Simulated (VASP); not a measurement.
## Ge4Br: geometry relaxation (part 4 of 5)

Continued. System: Ge4Br (slab, 10 atoms in the cell). Method: Kohn-Sham DFT of a periodic cell, PBE, VASP PAW PBE potentials, recommended, no spin polarisation (VASP 6.6.1); cutoff 230 eV, 8×8×1 k-mesh, Gaussian smearing of 0.03 eV. 

Geometry of the input (Å; fractional positions):
```
3.8159  -0.0000  0.0000
-1.9079  3.3046  0.0000
0.0000  0.0000  28.8059
Ge 0.0000  0.0000  0.3242
Ge 0.6667  0.3333  0.3513
Ge 0.6667  0.3333  0.4324
Ge 0.3333  0.6667  0.4594
Ge 0.3333  0.6667  0.5406
Ge 1.0000  0.0000  0.5676
Ge 0.0000  0.0000  0.6487
Ge 0.6667  0.3333  0.6758
Br 0.6667  0.3333  0.7570
Br 0.0000  0.0000  0.2430
```

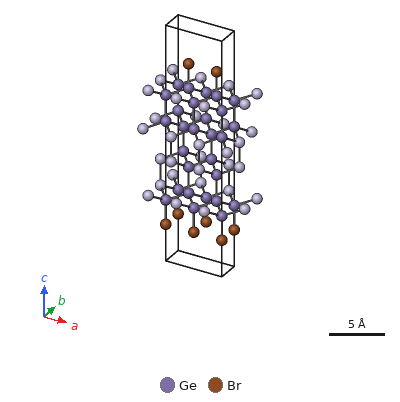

Figure 1. The geometry at step 5, counting from 0 (ball-and-stick view of the 2 × 1 repeat of the cell, with the vacuum cut short, seen slightly off an axis; neighbours outside the cell are drawn fainter).

**Parts of OUTCAR, continued**
```
 k-point     4 :       0.3750    0.0000    0.0000
  band No.  band energies     occupation
      1     -24.4732      2.00000
      2     -24.4690      2.00000
      3     -24.4673      2.00000
      4     -24.4649      2.00000
      5     -24.4487      2.00000
      6     -24.4413      2.00000
      7     -24.4057      2.00000
      8     -24.4035      2.00000
      9     -24.3985      2.00000
     10     -24.3872      2.00000
     11     -24.3864      2.00000
     12     -24.3732      2.00000
     13     -24.3664      2.00000
     14     -24.3614      2.00000
     15     -24.3475      2.00000
     16     -24.3157      2.00000
     17     -24.3017      2.00000
     18     -24.2651      2.00000
     19     -24.2605      2.00000
     20     -24.2476      2.00000
     21     -24.2195      2.00000
     22     -24.2080      2.00000
     23     -24.1865      2.00000
     24     -24.1614      2.00000
     25     -24.1536      2.00000
     26     -24.1455      2.00000
     27     -24.1209      2.00000
     28     -24.1010      2.00000
     29     -24.0893      2.00000
     30     -24.0861      2.00000
     31     -24.0834      2.00000
     32     -24.0829      2.00000
     33     -24.0645      2.00000
     34     -24.0581      2.00000
     35     -24.0558      2.00000
     36     -24.0530      2.00000
     37     -24.0361      2.00000
     38     -24.0299      2.00000
     39     -24.0142      2.00000
     40     -24.0119      2.00000
     41     -14.1075      2.00000
     42     -14.1073      2.00000
     43     -10.5240      2.00000
     44     -10.1300      2.00000
     45      -9.5563      2.00000
     46      -9.0159      2.00000
     47      -7.1680      2.00000
     48      -6.5782      2.00000
     49      -6.0175      2.00000
     50      -5.4726      2.00000
     51      -3.8104      2.00000
     52      -3.5435      2.00000
     53      -2.9740      2.00000
     54      -2.7026      2.00000
     55      -2.3331      2.00000
     56      -1.7890      2.00000
     57      -1.7879      2.00000
     58      -1.6818      2.00000
     59      -1.3265      2.00000
     60      -1.1842      2.00000
     61      -0.8223      2.00000
     62      -0.2456      2.00000
     63      -0.1142      2.00000
     64       1.5107      0.00000
     65       1.7780      0.00000
     66       2.4358      0.00000
     67       2.6908      0.00000
     68       2.8684      0.00000
     69       3.2898      0.00000
     70       3.7105      0.00000
     71       4.3566      0.00000
     72       5.2925      0.00000
     73       5.2976      0.00000
     74       6.3745      0.00000
     75       6.4866      0.00000

 k-point     5 :       0.5000    0.0000    0.0000
  band No.  band energies     occupation
      1     -24.4714      2.00000
      2     -24.4641      2.00000
      3     -24.4606      2.00000
      4     -24.4578      2.00000
      5     -24.4395      2.00000
      6     -24.4389      2.00000
      7     -24.3961      2.00000
      8     -24.3906      2.00000
      9     -24.3876      2.00000
     10     -24.3797      2.00000
     11     -24.3751      2.00000
     12     -24.3738      2.00000
     13     -24.3727      2.00000
     14     -24.3488      2.00000
     15     -24.3205      2.00000
     16     -24.3196      2.00000
     17     -24.3142      2.00000
     18     -24.2856      2.00000
     19     -24.2650      2.00000
     20     -24.2454      2.00000
     21     -24.2039      2.00000
     22     -24.2013      2.00000
     23     -24.1849      2.00000
     24     -24.1659      2.00000
     25     -24.1347      2.00000
     26     -24.1335      2.00000
     27     -24.1122      2.00000
     28     -24.0888      2.00000
     29     -24.0867      2.00000
     30     -24.0795      2.00000
     31     -24.0703      2.00000
     32     -24.0700      2.00000
     33     -24.0685      2.00000
     34     -24.0636      2.00000
     35     -24.0603      2.00000
     36     -24.0397      2.00000
     37     -24.0200      2.00000
     38     -24.0195      2.00000
     39     -24.0190      2.00000
     40     -24.0189      2.00000
     41     -14.0484      2.00000
     42     -14.0482      2.00000
     43      -9.8139      2.00000
     44      -9.5328      2.00000
     45      -9.0742      2.00000
     46      -8.5213      2.00000
     47      -7.6698      2.00000
     48      -7.1080      2.00000
     49      -6.8259      2.00000
     50      -6.8066      2.00000
     51      -3.5781      2.00000
     52      -3.5192      2.00000
     53      -3.1325      2.00000
     54      -2.9489      2.00000
     55      -2.4037      2.00000
     56      -2.0967      2.00000
     57      -1.9578      2.00000
     58      -1.8342      2.00000
     59      -1.4775      2.00000
     60      -1.3372      2.00000
     61      -0.9704      2.00000
     62      -0.3619      2.00000
     63      -0.2492      2.00000
     64       1.3081      0.01760
     65       1.9503      0.00000
     66       2.1746      0.00000
     67       2.3812      0.00000
     68       2.4932      0.00000
     69       3.2106      0.00000
     70       4.0106      0.00000
     71       4.0654      0.00000
     72       4.5352      0.00000
     73       5.2667      0.00000
     74       6.3570      0.00000
     75       6.5036      0.00000

 [... the levels of 4 k-points are left out ...]

 k-point    10 :       0.3750    0.2500    0.0000
  band No.  band energies     occupation
      1     -24.4721      2.00000
      2     -24.4711      2.00000
      3     -24.4639      2.00000
      4     -24.4607      2.00000
      5     -24.4446      2.00000
      6     -24.4400      2.00000
      7     -24.4111      2.00000
      8     -24.3942      2.00000
      9     -24.3865      2.00000
     10     -24.3810      2.00000
     11     -24.3734      2.00000
     12     -24.3525      2.00000
     13     -24.3506      2.00000
     14     -24.3397      2.00000
     15     -24.3326      2.00000
     16     -24.2906      2.00000
     17     -24.2484      2.00000
     18     -24.2475      2.00000
     19     -24.2330      2.00000
     20     -24.2205      2.00000
     21     -24.2122      2.00000
     22     -24.2034      2.00000
     23     -24.1964      2.00000
     24     -24.1835      2.00000
     25     -24.1784      2.00000
     26     -24.1649      2.00000
     27     -24.1473      2.00000
     28     -24.1167      2.00000
     29     -24.0884      2.00000
     30     -24.0882      2.00000
     31     -24.0813      2.00000
     32     -24.0732      2.00000
     33     -24.0701      2.00000
     34     -24.0613      2.00000
     35     -24.0397      2.00000
     36     -24.0382      2.00000
     37     -24.0199      2.00000
     38     -24.0198      2.00000
     39     -23.9807      2.00000
     40     -23.9766      2.00000
     41     -14.0086      2.00000
     42     -14.0084      2.00000
     43      -9.2717      2.00000
     44      -9.0721      2.00000
     45      -8.7499      2.00000
     46      -8.0333      2.00000
     47      -7.9004      2.00000
     48      -7.2643      2.00000
     49      -6.9551      2.00000
     50      -6.8856      2.00000
     51      -3.7238      2.00000
     52      -3.6205      2.00000
     53      -3.5905      2.00000
     54      -3.5153      2.00000
     55      -3.0093      2.00000
     56      -2.9280      2.00000
     57      -2.6784      2.00000
     58      -2.4740      2.00000
     59      -2.0586      2.00000
     60      -1.6895      2.00000
     61      -1.6806      2.00000
     62      -1.3805      2.00000
     63      -1.1542      2.00000
     64       2.1730      0.00000
     65       2.4626      0.00000
     66       2.8227      0.00000
     67       3.3740      0.00000
     68       3.6675      0.00000
     69       4.8048      0.00000
     70       5.3212      0.00000
     71       5.4566      0.00000
     72       6.0113      0.00000
     73       6.2553      0.00000
     74       6.5305      0.00000
     75       6.6630      0.00000

------------------------ aborting loop because EDIFF is reached ----------------------------------------

 vacuum level on the upper side and lower side of the slab       (xc-potential included)        -0.477        -0.476

  FORCE on cell =-STRESS in cart. coord.  units (eV):
  Direction    XX          YY          ZZ          XY          YZ          ZX
  --------------------------------------------------------------------------------------
  -------------------------------------------------------------------------------------
  Total      -35.1253144    -35.1253140    -50.7219352      0.0000005      0.0000000     -0.0000000
  in kB     -154.9284872   -154.9284857   -223.7210634      0.0000023      0.0000000     -0.0000000
  external PRESSURE =    -177.8593454 kB  Pullay stress =       0.0000000 kB

 VOLUME and BASIS-vectors are now :
 -----------------------------------------------------------------------------
  energy-cutoff  :      230.00
  volume of cell :      363.24
      direct lattice vectors                 reciprocal lattice vectors
     3.815873440  0.000000000  0.000000000     0.262063199  0.151302263  0.000000000
    -1.907936770  3.304643320  0.000000000     0.000000000  0.302604518  0.000000000
     0.000000000  0.000000000 28.805868140     0.000000000  0.000000000  0.034715149

 POSITION                                       TOTAL-FORCE (eV/Angst)
 -----------------------------------------------------------------------------------
     -1.90794      3.30464      8.89639         0.000000     -0.000000     -0.009679
      1.90794      1.10155      9.78288        -0.000000      0.000000     -0.004741
      1.90794      1.10155     12.24875        -0.000000      0.000000      0.004998
     -0.00000      2.20310     13.16826        -0.000000      0.000000     -0.000550
     -0.00000      2.20310     15.63761         0.000000     -0.000000      0.000550
     -1.90794      3.30464     16.55712         0.000000     -0.000000     -0.004998
      1.90794      3.30464     19.02298         0.000000     -0.000000      0.004741
      1.90794      1.10155     19.90948        -0.000000      0.000000      0.009679
      1.90794      1.10155     22.23047         0.000000     -0.000000      0.002368
     -0.00000      0.00000      6.57540        -0.000000      0.000000     -0.002368
 -----------------------------------------------------------------------------------
    total drift:                               -0.002338      0.001359      0.003039

  FREE ENERGIE OF THE ION-ELECTRON SYSTEM (eV)
  ---------------------------------------------------
  free  energy   TOTEN  =       -36.8674281648 eV

  energy  without entropy=      -36.8673004337  energy(sigma->0) =      -36.86736430

 reached required accuracy - stopping structural energy minimisation

 vacuum level on the upper side and lower side of the slab         5.584         5.585
```

**CONTCAR**
```
Ge4Br
   1.00000000000000
     3.8158734399999998    0.0000000000000000    0.0000000000000000
    -1.9079367700000001    3.3046433199999998    0.0000000000000000
     0.0000000000000000    0.0000000000000000   28.8058681400000012
  Ge              Br
     8     2
Direct
     0.0000000000000000    1.0000000000000000    0.3088393436699422
     0.6666669999999968    0.3333330000000032    0.3396142914218951
     0.6666669999999968    0.3333330000000032    0.4252171334322211
     0.3333330000000032    0.6666669999999968    0.4571380174182240
     0.3333330000000032    0.6666669999999968    0.5428619825817759
     0.0000000000000000    1.0000000000000000    0.5747828665677791
     1.0000000000000000    1.0000000000000000    0.6603857085781047
     0.6666669999999968    0.3333330000000032    0.6911606563300579
     0.6666669999999968    0.3333330000000032    0.7717341580768892
     0.0000000000000000    0.0000000000000000    0.2282658419231108

  0.00000000E+00  0.00000000E+00  0.00000000E+00
  0.00000000E+00  0.00000000E+00  0.00000000E+00
  0.00000000E+00  0.00000000E+00  0.00000000E+00
  0.00000000E+00  0.00000000E+00  0.00000000E+00
  0.00000000E+00  0.00000000E+00  0.00000000E+00
  0.00000000E+00  0.00000000E+00  0.00000000E+00
  0.00000000E+00  0.00000000E+00  0.00000000E+00
  0.00000000E+00  0.00000000E+00  0.00000000E+00
  0.00000000E+00  0.00000000E+00  0.00000000E+00
  0.00000000E+00  0.00000000E+00  0.00000000E+00
```

**Trajectory as extended XYZ (Å, eV, eV/Å), 22 frames, from step=0 to step=21**
```
10
Lattice="3.8159 0.0000 0.0000 -1.9079 3.3046 0.0000 0.0000 0.0000 28.8059" Properties=species:S:1:pos:R:3:forces:R:3 step=0 energy=-36.34281
Ge    0.0000    0.0000    9.3400    0.0000   0.0000  -1.0719
Ge    1.9079    1.1015   10.1189    0.0000   0.0000  -0.4259
Ge    1.9079    1.1015   12.4557    0.0000   0.0000  -0.0137
Ge    0.0000    2.2031   13.2346    0.0000   0.0000   0.0181
Ge    0.0000    2.2031   15.5713    0.0000   0.0000  -0.0181
Ge    0.0000    0.0000   16.3502    0.0000   0.0000   0.0137
Ge    0.0000    0.0000   18.6870    0.0000   0.0000   0.4259
Ge    1.9079    1.1015   19.4659    0.0000   0.0000   1.0719
Br    1.9079    1.1015   21.8059    0.0000   0.0000  -0.1202
Br    0.0000    0.0000    7.0000    0.0000   0.0000   0.1202
10
Lattice="3.8159 0.0000 0.0000 -1.9079 3.3046 0.0000 0.0000 0.0000 28.8059" Properties=species:S:1:pos:R:3:forces:R:3 step=1 energy=-36.42076
Ge    1.9079    3.3046    9.2883    0.0000   0.0000  -0.1585
Ge    1.9079    1.1015   10.0983    0.0000   0.0000  -0.3425
Ge    1.9079    1.1015   12.4550    0.0000   0.0000  -0.2450
Ge    0.0000    2.2031   13.2354    0.0000   0.0000  -0.0426
Ge    0.0000    2.2031   15.5704    0.0000   0.0000   0.0426
Ge    0.0000    0.0000   16.3508    0.0000   0.0000   0.2450
Ge    3.8159    0.0000   18.7075    0.0000   0.0000   0.3425
Ge    1.9079    1.1015   19.5176    0.0000   0.0000   0.1585
Br    1.9079    1.1015   21.8001    0.0000   0.0000   0.6186
Br   -1.9079    3.3046    7.0058    0.0000   0.0000  -0.6186
10
Lattice="3.8159 0.0000 0.0000 -1.9079 3.3046 0.0000 0.0000 0.0000 28.8059" Properties=species:S:1:pos:R:3:forces:R:3 step=2 energy=-36.42312
Ge    0.0000    0.0000    9.2778    0.0000   0.0000   0.0518
Ge    1.9079    1.1015   10.0941    0.0000   0.0000  -0.3283
Ge    1.9079    1.1015   12.4549    0.0000   0.0000  -0.2892
Ge    0.0000    2.2031   13.2356    0.0000   0.0000  -0.0553
Ge    0.0000    2.2031   15.5702    0.0000   0.0000   0.0553
Ge    0.0000    0.0000   16.3510    0.0000   0.0000   0.2892
Ge    0.0000    0.0000   18.7117    0.0000   0.0000   0.3283
Ge    1.9079    1.1015   19.5281    0.0000   0.0000  -0.0518
Br    1.9079    1.1015   21.7989    0.0000   0.0000   0.7919
Br    0.0000    0.0000    7.0070    0.0000   0.0000  -0.7919
10
Lattice="3.8159 0.0000 0.0000 -1.9079 3.3046 0.0000 0.0000 0.0000 28.8059" Properties=species:S:1:pos:R:3:forces:R:3 step=3 energy=-36.50051
Ge   -1.9079    3.3046    9.2471    0.0000   0.0000   0.0133
Ge    1.9079    1.1015   10.0644    0.0000   0.0000  -0.1938
Ge    1.9079    1.1015   12.4400    0.0000   0.0000  -0.3249
Ge    0.0000    2.2031   13.2334    0.0000   0.0000  -0.0997
Ge    0.0000    2.2031   15.5725    0.0000   0.0000   0.0997
Ge   -1.9079    3.3046   16.3659    0.0000   0.0000   0.3249
Ge    3.8159    0.0000   18.7414    0.0000   0.0000   0.1938
Ge    1.9079    1.1015   19.5588    0.0000   0.0000  -0.0133
Br    1.9079    1.1015   21.8349    0.0000   0.0000   0.7088
Br    3.8159    0.0000    6.9710    0.0000   0.0000  -0.7088
10
Lattice="3.8159 0.0000 0.0000 -1.9079 3.3046 0.0000 0.0000 0.0000 28.8059" Properties=species:S:1:pos:R:3:forces:R:3 step=4 energy=-36.67458
Ge    0.0000    0.0000    9.1550    0.0000   0.0000  -0.1210
Ge    1.9079    1.1015    9.9753    0.0000   0.0000   0.1495
Ge    1.9079    1.1015   12.3951    0.0000   0.0000  -0.3930
Ge    0.0000    2.2031   13.2268    0.0000   0.0000  -0.2465
Ge    0.0000    2.2031   15.5791    0.0000   0.0000   0.2465
Ge    0.0000    0.0000   16.4108    0.0000   0.0000   0.3930
Ge    0.0000    0.0000   18.8306    0.0000   0.0000  -0.1495
Ge    1.9079    1.1015   19.6509    0.0000   0.0000   0.1210
Br    1.9079    1.1015   21.9430    0.0000   0.0000   0.4683
Br    0.0000    0.0000    6.8629    0.0000   0.0000  -0.4683
10
Lattice="3.8159 0.0000 0.0000 -1.9079 3.3046 0.0000 0.0000 0.0000 28.8059" Properties=species:S:1:pos:R:3:forces:R:3 step=5 energy=-36.80515
Ge   -1.9079    3.3046    8.9708    0.0000   0.0000  -0.3774
Ge    1.9079    1.1015    9.7970    0.0000   0.0000   0.6030
Ge    1.9079    1.1015   12.3054    0.0000   0.0000  -0.3127
Ge    0.0000    2.2031   13.2135    0.0000   0.0000  -0.5331
Ge    0.0000    2.2031   15.5924    0.0000   0.0000   0.5331
Ge   -1.9079    3.3046   16.5004    0.0000   0.0000   0.3127
Ge    3.8159    0.0000   19.0089    0.0000   0.0000  -0.6030
Ge    1.9079    1.1015   19.8351    0.0000   0.0000   0.3774
Br    1.9079    1.1015   22.1591    0.0000   0.0000   0.0357
Br    3.8159    0.0000    6.6467    0.0000   0.0000  -0.0357
10
Lattice="3.8159 0.0000 0.0000 -1.9079 3.3046 0.0000 0.0000 0.0000 28.8059" Properties=species:S:1:pos:R:3:forces:R:3 step=6 energy=-36.86453
Ge    0.0000    0.0000    8.8962    0.0000   0.0000   0.1833
Ge    1.9079    1.1015    9.7911    0.0000   0.0000  -0.0341
Ge    1.9079    1.1015   12.2602    0.0000   0.0000  -0.0649
Ge    0.0000    2.2031   13.1734    0.0000   0.0000  -0.0189
Ge    0.0000    2.2031   15.6325    0.0000   0.0000   0.0189
Ge    0.0000    0.0000   16.5456    0.0000   0.0000   0.0649
Ge    0.0000    0.0000   19.0147    0.0000   0.0000   0.0341
Ge    1.9079    1.1015   19.9097    0.0000   0.0000  -0.1833
Br    1.9079    1.1015   22.2188    0.0000   0.0000   0.1470
Br    0.0000    0.0000    6.5870    0.0000   0.0000  -0.1470
10
Lattice="3.8159 0.0000 0.0000 -1.9079 3.3046 0.0000 0.0000 0.0000 28.8059" Properties=species:S:1:pos:R:3:forces:R:3 step=7 energy=-36.86454
Ge    0.0000    0.0000    8.8975    0.0000   0.0000   0.1703
Ge    1.9079    1.1015    9.7912    0.0000   0.0000  -0.0232
Ge    1.9079    1.1015   12.2610    0.0000   0.0000  -0.0729
Ge    0.0000    2.2031   13.1741    0.0000   0.0000  -0.0295
Ge    0.0000    2.2031   15.6318    0.0000   0.0000   0.0295
Ge    0.0000    0.0000   16.5448    0.0000   0.0000   0.0729
Ge    0.0000    0.0000   19.0146    0.0000   0.0000   0.0232
Ge    1.9079    1.1015   19.9084    0.0000   0.0000  -0.1703
Br    1.9079    1.1015   22.2178    0.0000   0.0000   0.1440
Br    0.0000    0.0000    6.5881    0.0000   0.0000  -0.1440
10
Lattice="3.8159 0.0000 0.0000 -1.9079 3.3046 0.0000 0.0000 0.0000 28.8059" Properties=species:S:1:pos:R:3:forces:R:3 step=8 energy=-36.86621
Ge    0.0000    0.0000    8.9015    0.0000   0.0000  -0.1011
Ge    1.9079    1.1015    9.7891    0.0000   0.0000  -0.0425
Ge    1.9079    1.1015   12.2514    0.0000   0.0000   0.0045
Ge    0.0000    2.2031   13.1680    0.0000   0.0000   0.0259
Ge    0.0000    2.2031   15.6379    0.0000   0.0000  -0.0259
Ge   -1.9079    3.3046   16.5544    0.0000   0.0000  -0.0045
Ge    3.8159    0.0000   19.0168    0.0000   0.0000   0.0425
Ge    1.9079    1.1015   19.9044    0.0000   0.0000   0.1011
Br    1.9079    1.1015   22.2337    0.0000   0.0000  -0.1042
Br    0.0000    0.0000    6.5722    0.0000   0.0000   0.1042
10
Lattice="3.8159 0.0000 0.0000 -1.9079 3.3046 0.0000 0.0000 0.0000 28.8059" Properties=species:S:1:pos:R:3:forces:R:3 step=9 energy=-36.86699
Ge    0.0000    0.0000    8.9000    0.0000   0.0000  -0.0025
Ge    1.9079    1.1015    9.7899    0.0000   0.0000  -0.0361
Ge    1.9079    1.1015   12.2550    0.0000   0.0000  -0.0253
Ge    0.0000    2.2031   13.1702    0.0000   0.0000   0.0048
Ge    0.0000    2.2031   15.6356    0.0000   0.0000  -0.0048
Ge    0.0000    0.0000   16.5509    0.0000   0.0000   0.0253
Ge    0.0000    0.0000   19.0160    0.0000   0.0000   0.0361
Ge    1.9079    1.1015   19.9058    0.0000   0.0000   0.0025
Br    1.9079    1.1015   22.2279    0.0000   0.0000  -0.0153
Br    0.0000    0.0000    6.5780    0.0000   0.0000   0.0153
```

(Continued in part 5 of 5.)

Run time: the PBE relaxation behind this (10 atoms in its input) needed 3.7 min on 4 MPI ranks of Intel Xeon 6975P-C (Granite Rapids). The command was `mpirun -np 4 vasp_std > vasp.out`. The host was shared with other jobs.

A closer look at the VASP input:

There is a fault in the input of the VASP run above. ENCUT = 230 eV lies below the default cutoff (ENMAX) of the Ge_d potential. An incomplete basis shows most in the stress, where it acts as a false pressure (Pulay stress), and so also in a relaxed cell. The usual choice for stresses is about 1.3 times the largest ENMAX.

So the calculation was run again with this line in the INCAR, and nothing else changed:

```
ENCUT = 410
```

|  | first run | second run |
| --- | --- | --- |
| pressure (GPa) | -17.79 | 4.41 |

With the change the pressure rises by 22.20 GPa. As far as this setting goes, the second run's values are the better ones. The other settings and the input cell are as before, and weren't tested.

Both runs used VASP 6.6.1, the later one in a build with local bug fixes that don't change this comparison. The second took 42 min on one core of an Intel Xeon 6975P-C, on a shared host.
